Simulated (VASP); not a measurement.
**Re: geometry relaxation (part 4 of 4)**

Re (slab, 5 atoms in the cell); Kohn-Sham DFT of a periodic cell, PBE with D2, VASP PAW PBE potentials, recommended, no spin polarisation (VASP 6.6.1); cutoff 520 eV, 8×8×1 k-mesh, fermi-dirac of 0.05 eV. The structure derives from an entry of the Crystallography Open Database. It belongs to a series of runs on one base structure; here: dispersion = D2; the (1 1 1) slab of Re, cut from the database cell, not relaxed.

Geometry of the input (Å; fractional positions):
```
2.7931  -0.0000  0.0000
-1.3965  2.4189  -0.0000
0.0000  0.0000  24.1221
Re 0.6667  0.3333  0.3109
Re 0.3333  0.6667  0.4055
Re 0.0000  0.0000  0.5000
Re 0.6667  0.3333  0.5945
Re 0.3333  0.6667  0.6891
```

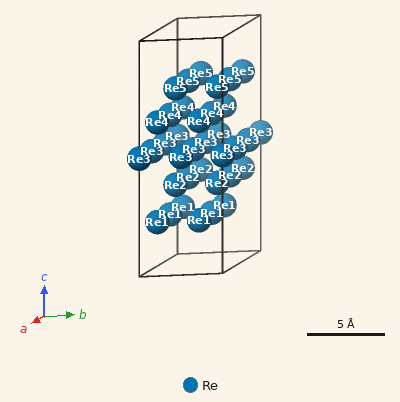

**Figure 1.** The geometry at step 7, counting from 0 (spheres-only view of the 3 × 2 repeat of the cell, with the vacuum cut short, seen slightly off an axis; atoms are numbered from 1 in the order of the input).

## Parts of OUTCAR, continued
```
  FORCE on cell =-STRESS in cart. coord.  units (eV):
  Direction    XX          YY          ZZ          XY          YZ          ZX
  --------------------------------------------------------------------------------------
  -------------------------------------------------------------------------------------
  Total     -15.35275   -15.35275    -4.36650    -0.00000    -0.00000     0.00000
  in kB    -150.93370  -150.93370   -42.92726    -0.00000    -0.00000     0.00000
  external pressure =     -114.93 kB  Pullay stress =        0.00 kB

 VOLUME and BASIS-vectors are now :
 -----------------------------------------------------------------------------
  energy-cutoff  :      520.00
  volume of cell :      162.97
      direct lattice vectors                 reciprocal lattice vectors
     2.793071786  0.000000000  0.000000000     0.358028750  0.206707995  0.000000000
    -1.396535893  2.418871121  0.000000000     0.000000000  0.413415990  0.000000000
     0.000000000  0.000000000 24.122134253     0.000000000  0.000000000  0.041455702

 POSITION                                       TOTAL-FORCE (eV/Angst)
 -----------------------------------------------------------------------------------
      1.39654      0.80629      7.50000         0.000000     -0.000000      1.858213
     -0.00000      1.61258      9.78053        -0.000000      0.000000     -1.846772
     -0.00000      0.00000     11.92654         0.000000     -0.000000     -0.027408
      1.39654      0.80629     14.12970         0.000000     -0.000000      0.012239
     -0.00000      1.61258     16.19900         0.000000     -0.000000      0.003728
 -----------------------------------------------------------------------------------
    total drift:                                0.000000     -0.000000      0.000273

  FREE ENERGIE OF THE ION-ELECTRON SYSTEM (eV)
  ---------------------------------------------------
  free  energy   TOTEN  =       -66.2194699051 eV

  energy  without entropy=      -66.1631113691  energy(sigma->0) =      -66.19129064

--------------------------------------- Ionic step       15  -------------------------------------------

 number of electron      34.9999998 magnetization

 dipolmoment           0.000000      0.000000     -0.004300 electrons x Angstroem

 Free energy of the ion-electron system (eV)
  ---------------------------------------------------
  ext. energy  EPLUGINS =         0.00000000
  ---------------------------------------------------
  free energy    TOTEN  =       -59.33207379 eV

  energy without entropy =      -59.27569329  energy(sigma->0) =      -59.30388354

 E-fermi :   0.9268     XC(G=0):  -7.0914

 val. band max:        0.8670811265   @ k =   0.3750   0.2500   0.0000
 cond. band min:       0.9396051292   @ k =   0.2500   0.2500   0.0000
 fundamental gap:      0.0725240027
 Fermi energy:         0.9267838902

 k-point     1 :       0.0000    0.0000    0.0000
  band No.  band energies     occupation
      1      -8.8673      2.00000
      2      -7.7088      2.00000
      3      -6.4375      2.00000
      4      -5.8072      2.00000
      5      -5.7180      2.00000
      6      -1.5677      2.00000
      7      -1.3232      2.00000
      8      -1.3232      2.00000
      9      -1.1809      2.00000
     10      -1.1809      2.00000
     11      -1.0655      2.00000
     12      -0.8845      2.00000
     13      -0.8845      2.00000
     14      -0.6918      2.00000
     15      -0.4652      2.00000
     16      -0.4652      2.00000
     17      -0.3947      2.00000
     18      -0.2541      2.00000
     19      -0.2541      2.00000
     20       0.8611      1.57617
     21       1.6960      0.00000

 k-point     2 :       0.1250    0.0000    0.0000
  band No.  band energies     occupation
      1      -8.2742      2.00000
      2      -7.1484      2.00000
      3      -5.8735      2.00000
      4      -5.2357      2.00000
      5      -5.1250      2.00000
      6      -2.2801      2.00000
      7      -1.9712      2.00000
      8      -1.9016      2.00000
      9      -1.5206      2.00000
     10      -1.1976      2.00000
     11      -0.9364      2.00000
     12      -0.8673      2.00000
     13      -0.8054      2.00000
     14      -0.5444      2.00000
     15      -0.3800      2.00000
     16      -0.3266      2.00000
     17      -0.1149      2.00000
     18       0.0067      2.00000
     19       0.2555      2.00000
     20       0.2582      2.00000
     21       0.7268      1.96405

 k-point     3 :       0.2500    0.0000    0.0000
  band No.  band energies     occupation
      1      -6.8317      2.00000
      2      -5.9381      2.00000
      3      -4.9741      2.00000
      4      -4.3523      2.00000
      5      -3.9006      2.00000
      6      -3.4722      2.00000
      7      -2.8868      2.00000
      8      -2.5448      2.00000
      9      -2.2407      2.00000
     10      -1.4938      2.00000
     11      -1.0852      2.00000
     12      -0.9189      2.00000
     13      -0.7899      2.00000
     14      -0.7108      2.00000
     15      -0.4257      2.00000
     16      -0.0541      2.00000
     17       0.0050      2.00000
     18       0.5078      1.99954
     19       1.0241      0.24974
     20       1.0501      0.15659
     21       1.5199      0.00001

 k-point     4 :       0.3750   -0.0000    0.0000
  band No.  band energies     occupation
      1      -5.7965      2.00000
      2      -5.4809      2.00000
      3      -5.0446      2.00000
      4      -4.5742      2.00000
      5      -4.3537      2.00000
      6      -3.9553      2.00000
      7      -3.5859      2.00000
      8      -2.5734      2.00000
      9      -1.7443      2.00000
     10      -1.1565      2.00000
     11      -1.0880      2.00000
     12      -0.9919      2.00000
     13      -0.6522      2.00000
     14      -0.1732      2.00000
     15       0.0443      2.00000
     16       0.5788      1.99810
     17       0.9740      0.56002
     18       1.2179      0.00590
     19       2.5127      0.00000
     20       2.6217      0.00000
     21       3.1287      0.00000

 k-point     5 :       0.5000    0.0000    0.0000
  band No.  band energies     occupation
      1      -5.7266      2.00000
      2      -5.6727      2.00000
      3      -5.0281      2.00000
      4      -4.8382      2.00000
      5      -4.5728      2.00000
      6      -4.1461      2.00000
      7      -3.8898      2.00000
      8      -2.7094      2.00000
      9      -1.7404      2.00000
     10      -1.3399      2.00000
     11      -0.9864      2.00000
     12      -0.7030      2.00000
     13      -0.3021      2.00000
     14      -0.2902      2.00000
     15       0.8555      1.61222
     16       1.2483      0.00322
     17       1.8146      0.00000
     18       2.3993      0.00000
     19       2.9829      0.00000
     20       3.7003      0.00000
     21       4.3006      0.00000

 [... the levels of 4 k-points are left out ...]

 k-point    10 :       0.3750    0.2500    0.0000
  band No.  band energies     occupation
      1      -4.5790      2.00000
      2      -4.2882      2.00000
      3      -3.8620      2.00000
      4      -3.6971      2.00000
      5      -3.6686      2.00000
      6      -3.2498      2.00000
      7      -2.9709      2.00000
      8      -2.9401      2.00000
      9      -2.5823      2.00000
     10      -1.9174      2.00000
     11      -1.4677      2.00000
     12      -1.3065      2.00000
     13      -0.8260      2.00000
     14      -0.6141      2.00000
     15      -0.2060      2.00000
     16      -0.0498      2.00000
     17       0.8671      1.53493
     18       1.2588      0.00261
     19       1.8625      0.00000
     20       2.4004      0.00000
     21       2.8257      0.00000

------------------------ aborting loop because EDIFF is reached ----------------------------------------

 vacuum level on the upper side and lower side of the slab       (xc-potential included)        -0.128         0.002

  DFT-D2 method for vdW energy calculation

  Number of pair interactions contributing to vdW energy:   47326

  Edisp (eV):   -6.88742

  FORCE on cell =-STRESS in cart. coord.  units (eV):
  Direction    XX          YY          ZZ          XY          YZ          ZX
  --------------------------------------------------------------------------------------
  -------------------------------------------------------------------------------------
  Total     -15.35132   -15.35132    -4.36654    -0.00000     0.00000    -0.00000
  in kB    -150.91964  -150.91964   -42.92770    -0.00000     0.00000    -0.00000
  external pressure =     -114.92 kB  Pullay stress =        0.00 kB

 VOLUME and BASIS-vectors are now :
 -----------------------------------------------------------------------------
  energy-cutoff  :      520.00
  volume of cell :      162.97
      direct lattice vectors                 reciprocal lattice vectors
     2.793071786  0.000000000  0.000000000     0.358028750  0.206707995  0.000000000
    -1.396535893  2.418871121  0.000000000     0.000000000  0.413415990  0.000000000
     0.000000000  0.000000000 24.122134253     0.000000000  0.000000000  0.041455702

 POSITION                                       TOTAL-FORCE (eV/Angst)
 -----------------------------------------------------------------------------------
      1.39654      0.80629      7.50000        -0.000000      0.000000      1.855737
     -0.00000      1.61258      9.78053        -0.000000      0.000000     -1.858778
     -0.00000      0.00000     11.92509         0.000000     -0.000000      0.009316
      1.39654      0.80629     14.13024         0.000000     -0.000000     -0.008616
     -0.00000      1.61258     16.19940         0.000000     -0.000000      0.002341
 -----------------------------------------------------------------------------------
    total drift:                                0.000000     -0.000000     -0.004981

  FREE ENERGIE OF THE ION-ELECTRON SYSTEM (eV)
  ---------------------------------------------------
  free  energy   TOTEN  =       -66.2194929163 eV

  energy  without entropy=      -66.1631124148  energy(sigma->0) =      -66.19130267

 reached required accuracy - stopping structural energy minimisation

 vacuum level on the upper side and lower side of the slab         5.943         6.070
```

## CONTCAR
```
Re
   1.00000000000000
     2.7930717857000000    0.0000000000000000    0.0000000000000000
    -1.3965358928000000    2.4188711210000000    0.0000000000000000
     0.0000000000000000    0.0000000000000000   24.1221342531999987
  Re
     5
Selective dynamics
Direct
     0.6666666667000030    0.3333333332999970    0.3109177620999972   F   F   F
     0.3333333332999970    0.6666666667000030    0.4054588811000031   F   F   F
     0.0000000000000000    0.0000000000000000    0.4943631298760260   T   T   T
     0.6666666667000030    0.3333333332999970    0.5857790204458361   T   T   T
     0.3333333332999970    0.6666666667000030    0.6715574414191321   T   T   T

  0.00000000E+00  0.00000000E+00  0.00000000E+00
  0.00000000E+00  0.00000000E+00  0.00000000E+00
  0.00000000E+00  0.00000000E+00  0.00000000E+00
  0.00000000E+00  0.00000000E+00  0.00000000E+00
  0.00000000E+00  0.00000000E+00  0.00000000E+00
```

## Trajectory as extended XYZ (Å, eV, eV/Å), 15 frames, from step=0 to step=14
```
5
Lattice="2.7931 0.0000 0.0000 -1.3965 2.4189 0.0000 0.0000 0.0000 24.1221" Properties=species:S:1:pos:R:3:forces:R:3 step=0 energy=-65.81323
Re    1.3965    0.8063    7.5000    0.0000   0.0000   2.1978
Re    0.0000    1.6126    9.7805    0.0000   0.0000  -0.9443
Re    0.0000    0.0000   12.0611    0.0000   0.0000  -0.0023
Re    1.3965    0.8063   14.3416    0.0000   0.0000   0.9483
Re    0.0000    1.6126   16.6221    0.0000   0.0000  -2.1994
5
Lattice="2.7931 0.0000 0.0000 -1.3965 2.4189 0.0000 0.0000 0.0000 24.1221" Properties=species:S:1:pos:R:3:forces:R:3 step=1 energy=-66.01268
Re    1.3965    0.8063    7.5000    0.0000   0.0000   2.1818
Re    0.0000    1.6126    9.7805    0.0000   0.0000  -0.8325
Re    1.3965    2.4189   12.0610    0.0000   0.0000  -0.0718
Re    1.3965    0.8063   14.3873    0.0000   0.0000  -0.2618
Re    0.0000    1.6126   16.5160    0.0000   0.0000  -1.0156
5
Lattice="2.7931 0.0000 0.0000 -1.3965 2.4189 0.0000 0.0000 0.0000 24.1221" Properties=species:S:1:pos:R:3:forces:R:3 step=2 energy=-66.02876
Re    1.3965    0.8063    7.5000    0.0000   0.0000   2.1833
Re    0.0000    1.6126    9.7805    0.0000   0.0000  -0.8075
Re    0.0000    0.0000   12.0609    0.0000   0.0000  -0.0901
Re    1.3965    0.8063   14.4026    0.0000   0.0000  -0.9186
Re    0.0000    1.6126   16.4805    0.0000   0.0000  -0.3671
5
Lattice="2.7931 0.0000 0.0000 -1.3965 2.4189 0.0000 0.0000 0.0000 24.1221" Properties=species:S:1:pos:R:3:forces:R:3 step=3 energy=-66.07546
Re    1.3965    0.8063    7.5000    0.0000   0.0000   2.1651
Re    0.0000    1.6126    9.7805    0.0000   0.0000  -0.8976
Re    2.7931    0.0000   12.0563    0.0000   0.0000  -0.1876
Re    1.3965    0.8063   14.3643    0.0000   0.0000  -0.7816
Re    0.0000    1.6126   16.4409    0.0000   0.0000  -0.2982
5
Lattice="2.7931 0.0000 0.0000 -1.3965 2.4189 0.0000 0.0000 0.0000 24.1221" Properties=species:S:1:pos:R:3:forces:R:3 step=4 energy=-66.16157
Re    1.3965    0.8063    7.5000    0.0000   0.0000   2.1086
Re    0.0000    1.6126    9.7805    0.0000   0.0000  -1.1675
Re    0.0000    0.0000   12.0423    0.0000   0.0000  -0.7011
Re    1.3965    0.8063   14.2493    0.0000   0.0000  -0.2052
Re    0.0000    1.6126   16.3221    0.0000   0.0000  -0.0348
5
Lattice="2.7931 0.0000 0.0000 -1.3965 2.4189 0.0000 0.0000 0.0000 24.1221" Properties=species:S:1:pos:R:3:forces:R:3 step=5 energy=-66.16725
Re    1.3965    0.8063    7.5000    0.0000   0.0000   2.0699
Re    0.0000    1.6126    9.7805    0.0000   0.0000  -1.2701
Re    2.7931    0.0000   12.0365    0.0000   0.0000  -1.0204
Re    1.3965    0.8063   14.2015    0.0000   0.0000   0.1307
Re    0.0000    1.6126   16.2728    0.0000   0.0000   0.0899
5
Lattice="2.7931 0.0000 0.0000 -1.3965 2.4189 0.0000 0.0000 0.0000 24.1221" Properties=species:S:1:pos:R:3:forces:R:3 step=6 energy=-66.20328
Re    1.3965    0.8063    7.5000    0.0000   0.0000   1.9678
Re    0.0000    1.6126    9.7805    0.0000   0.0000  -1.4969
Re    0.0000    0.0000   11.9851    0.0000   0.0000  -0.5955
Re    1.3965    0.8063   14.1686    0.0000   0.0000   0.0481
Re    0.0000    1.6126   16.2367    0.0000   0.0000   0.0765
5
Lattice="2.7931 0.0000 0.0000 -1.3965 2.4189 0.0000 0.0000 0.0000 24.1221" Properties=species:S:1:pos:R:3:forces:R:3 step=7 energy=-66.21920
Re    1.3965    0.8063    7.5000    0.0000   0.0000   1.8615
Re    0.0000    1.6126    9.7805    0.0000   0.0000  -1.8187
Re    2.7931    0.0000   11.9300    0.0000   0.0000  -0.0616
Re    1.3965    0.8063   14.1333    0.0000   0.0000  -0.0531
Re    0.0000    1.6126   16.1979    0.0000   0.0000   0.0719
5
Lattice="2.7931 0.0000 0.0000 -1.3965 2.4189 0.0000 0.0000 0.0000 24.1221" Properties=species:S:1:pos:R:3:forces:R:3 step=8 energy=-66.21932
Re    1.3965    0.8063    7.5000    0.0000   0.0000   1.8521
Re    0.0000    1.6126    9.7805    0.0000   0.0000  -1.8578
Re    0.0000    0.0000   11.9246    0.0000   0.0000  -0.0040
Re    1.3965    0.8063   14.1298    0.0000   0.0000  -0.0643
Re    0.0000    1.6126   16.1942    0.0000   0.0000   0.0739
5
Lattice="2.7931 0.0000 0.0000 -1.3965 2.4189 0.0000 0.0000 0.0000 24.1221" Properties=species:S:1:pos:R:3:forces:R:3 step=9 energy=-66.21931
Re    1.3965    0.8063    7.5000    0.0000   0.0000   1.8593
Re    0.0000    1.6126    9.7805    0.0000   0.0000  -1.8376
Re    0.0000    0.0000   11.9269    0.0000   0.0000  -0.0344
Re    1.3965    0.8063   14.1313    0.0000   0.0000  -0.0596
Re    0.0000    1.6126   16.1958    0.0000   0.0000   0.0723
5
Lattice="2.7931 0.0000 0.0000 -1.3965 2.4189 0.0000 0.0000 0.0000 24.1221" Properties=species:S:1:pos:R:3:forces:R:3 step=10 energy=-66.21941
Re    1.3965    0.8063    7.5000    0.0000   0.0000   1.8587
Re    0.0000    1.6126    9.7805    0.0000   0.0000  -1.8498
Re    2.7931    0.0000   11.9264    0.0000   0.0000  -0.0222
Re    1.3965    0.8063   14.1288    0.0000   0.0000   0.0493
Re    0.0000    1.6126   16.2008    0.0000   0.0000  -0.0360
5
Lattice="2.7931 0.0000 0.0000 -1.3965 2.4189 0.0000 0.0000 0.0000 24.1221" Properties=species:S:1:pos:R:3:forces:R:3 step=11 energy=-66.21947
Re    1.3965    0.8063    7.5000    0.0000   0.0000   1.8583
Re    0.0000    1.6126    9.7805    0.0000   0.0000  -1.8452
Re    0.0000    0.0000   11.9266    0.0000   0.0000  -0.0272
Re    1.3965    0.8063   14.1297    0.0000   0.0000   0.0082
Re    0.0000    1.6126   16.1989    0.0000   0.0000   0.0061
5
Lattice="2.7931 0.0000 0.0000 -1.3965 2.4189 0.0000 0.0000 0.0000 24.1221" Properties=species:S:1:pos:R:3:forces:R:3 step=12 energy=-66.21947
Re    1.3965    0.8063    7.5000    0.0000   0.0000   1.8581
Re    0.0000    1.6126    9.7805    0.0000   0.0000  -1.8478
Re    2.7931    0.0000   11.9265    0.0000   0.0000  -0.0248
Re    1.3965    0.8063   14.1297    0.0000   0.0000   0.0145
Re    0.0000    1.6126   16.1991    0.0000   0.0000   0.0000
5
Lattice="2.7931 0.0000 0.0000 -1.3965 2.4189 0.0000 0.0000 0.0000 24.1221" Properties=species:S:1:pos:R:3:forces:R:3 step=13 energy=-66.21947
Re    1.3965    0.8063    7.5000    0.0000   0.0000   1.8582
Re    0.0000    1.6126    9.7805    0.0000   0.0000  -1.8468
Re    0.0000    0.0000   11.9265    0.0000   0.0000  -0.0274
Re    1.3965    0.8063   14.1297    0.0000   0.0000   0.0122
Re    0.0000    1.6126   16.1990    0.0000   0.0000   0.0037
5
Lattice="2.7931 0.0000 0.0000 -1.3965 2.4189 0.0000 0.0000 0.0000 24.1221" Properties=species:S:1:pos:R:3:forces:R:3 step=14 energy=-66.21949
Re    1.3965    0.8063    7.5000    0.0000   0.0000   1.8557
Re    0.0000    1.6126    9.7805    0.0000   0.0000  -1.8588
Re    0.0000    0.0000   11.9251    0.0000   0.0000   0.0093
Re    1.3965    0.8063   14.1302    0.0000   0.0000  -0.0086
Re    0.0000    1.6126   16.1994    0.0000   0.0000   0.0023
```

Cost: the PBE+D2 relaxation behind this (5 atoms in its input) took 12 min of wall time on one MPI rank of Intel Xeon Platinum 8488C (Sapphire Rapids). Command: `mpirun -np 1 vasp_std > vasp.out`. The host was shared with other jobs, which can slow a run.

In VASP's log, the TOTEN of an electronic step leaves out the dispersion correction, which the final TOTEN includes.

Follow-up:

There is a warning in the output of the VASP run above:

```
Your highest band is occupied at some k-points! Unless you are
performing a calculation for an insulator or semiconductor, without
unoccupied bands, you have included TOO FEW BANDS!! Please increase
the parameter NBANDS in file INCAR to ensure that the highest band
is unoccupied at all k-points. It is always recommended to include
a few unoccupied bands to accelerate the convergence of
molecular-dynamics runs (even for insulators or semiconductors),
since the presence of unoccupied bands improves wavefunction
prediction and helps to suppress 'band-crossings'.
```

With 21 bands the highest one wasn't always empty. A run without an empty band can't tell whether further states should be occupied, and if they should, its results are off.

The run was repeated with this line in the INCAR, all else as before:

```
NBANDS = 30
```

The warning no longer appears.

|  | first run | second run |
| --- | --- | --- |
| energy per atom, σ → 0 (eV) | -13.2383 | -13.2383 |
| pressure (GPa) | -11.49 | -11.54 |

Here the values hardly move, which could only be known by checking.

Both runs used VASP 6.6.1, the later one in a build with local bug fixes. The second took 9.8 min on one core of an Intel Xeon 6975P-C, on a shared host.
